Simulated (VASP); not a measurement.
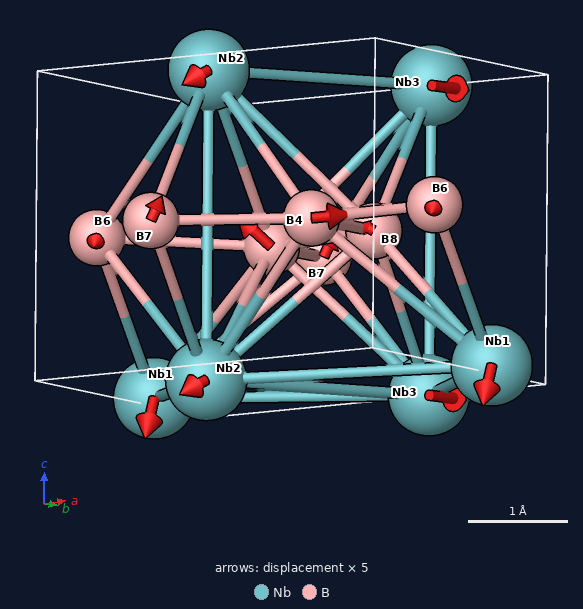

A relaxation of crystalline Nb3B5 (a generated structure, set up in P1). The starting structure is drawn; red arrows show the displacements (the part carried along by the change of the cell is left out), 5 times their true length.

The picture is a ball-and-stick view of the cell of the calculation, seen from a free direction.

The run lets cell and atoms move.

Computed with VASP, Kohn-Sham DFT of a periodic cell, PBE, VASP PAW PBE potentials, recommended.

Input
```
SYSTEM = Nb3B5
PREC     = Normal         ! precision mode
ENCUT    = 520            ! plane-wave cutoff, eV
EDIFF    = 1E-5           ! SCF threshold, eV
ISMEAR   = 0              ! smearing method
SIGMA    = 0.15           ! smearing width, eV
LREAL    = Auto         
LASPH    = .True.         ! aspherical terms in the spheres
NELM     = 80             ! most SCF steps
ALGO     = Fast           ! electronic algorithm
ISIF     = 3              ! what is computed and relaxed
LWAVE    = .False.        ! write WAVECAR
LCHARG   = .False.        ! write CHGCAR
GGA      = PE             ! functional
IBRION   = 2              ! ionic algorithm
NSW      = 110            ! ionic steps
EDIFFG   = -0.03          ! ionic threshold
ISYM     = 0            
KPAR     = 2
```

Launched with:
```bash
cat potpaw_PBE.64/Nb_sv/POTCAR potpaw_PBE.64/B/POTCAR > POTCAR
mpirun -np 2 vasp_std > vasp.out
```

### What did the optimiser do to the structure, and how much energy did it gain?

The energy falls by 106 meV per atom in 12 geometry steps. The largest force component goes from 3.9 to 0.018 eV/Å. Pressure: 18.14 GPa at the start and 0.11 GPa at the end. A Nb atom moves most relative to the cell: 0.14 Å along [1 3 0]. Largest moves by element: Nb 0.14 Å, B 0.10 Å. The drawn cell changes as follows: a 5.309 → 5.407 Å (+1.9 %), b 5.334 → 5.407 Å (+1.4 %), c 3.165 → 3.210 Å (+1.4 %), α 89.9° → 90.0°, β 89.3° → 90.0°, γ 120.3° → 120.0°; the volume changes by +5.1 %. Near-neighbour distances that change, for instance: Nb–Nb 2.918 → 3.166 Å, B–Nb 2.204 → 2.433 Å, Nb–Nb 2.862 → 3.034 Å, B–Nb 2.265 → 2.419 Å. The space group (tolerance 0.01 Å) goes from P1 (No. 1) to P-62m (No. 189).

The PBE cell relaxation behind this (8 atoms in its input) took 9.2 min of wall time on 2 MPI ranks of Intel Xeon Platinum 8559C (Emerald Rapids). The host was shared with other jobs, which can slow a run.

Follow-up:

There is a warning in the output of the VASP run above:

```
You have a (more or less) 'small supercell' and for smaller cells
it is recommended to use the reciprocal-space projection scheme!
The real-space optimization is not efficient for small cells and it
is also less accurate ...
Therefore, set LREAL=.FALSE. in the INCAR file.
```

LREAL = Auto evaluates the projectors on a real-space grid. That approximation is meant to save time in large cells, and LREAL = .FALSE. avoids its error.

The run was repeated with this line in the INCAR, all else as before:

```
LREAL = .FALSE.
```

The warning no longer appears.

|  | first run | second run |
| --- | --- | --- |
| relaxed length of the first cell vector (Å) | 5.407 | 5.410 |
| relaxed length of the second cell vector (Å) | 5.407 | 5.408 |
| relaxed length of the third cell vector (Å) | 3.210 | 3.211 |

Here the values hardly move, which could only be known by checking. The table's cell vectors are those of the input file, which needn't be the axes named or drawn above.

Both runs used VASP 6.6.1, the later one in a build with local bug fixes. The second took 12 min on one core of an Intel Xeon 6975P-C, on a shared host.
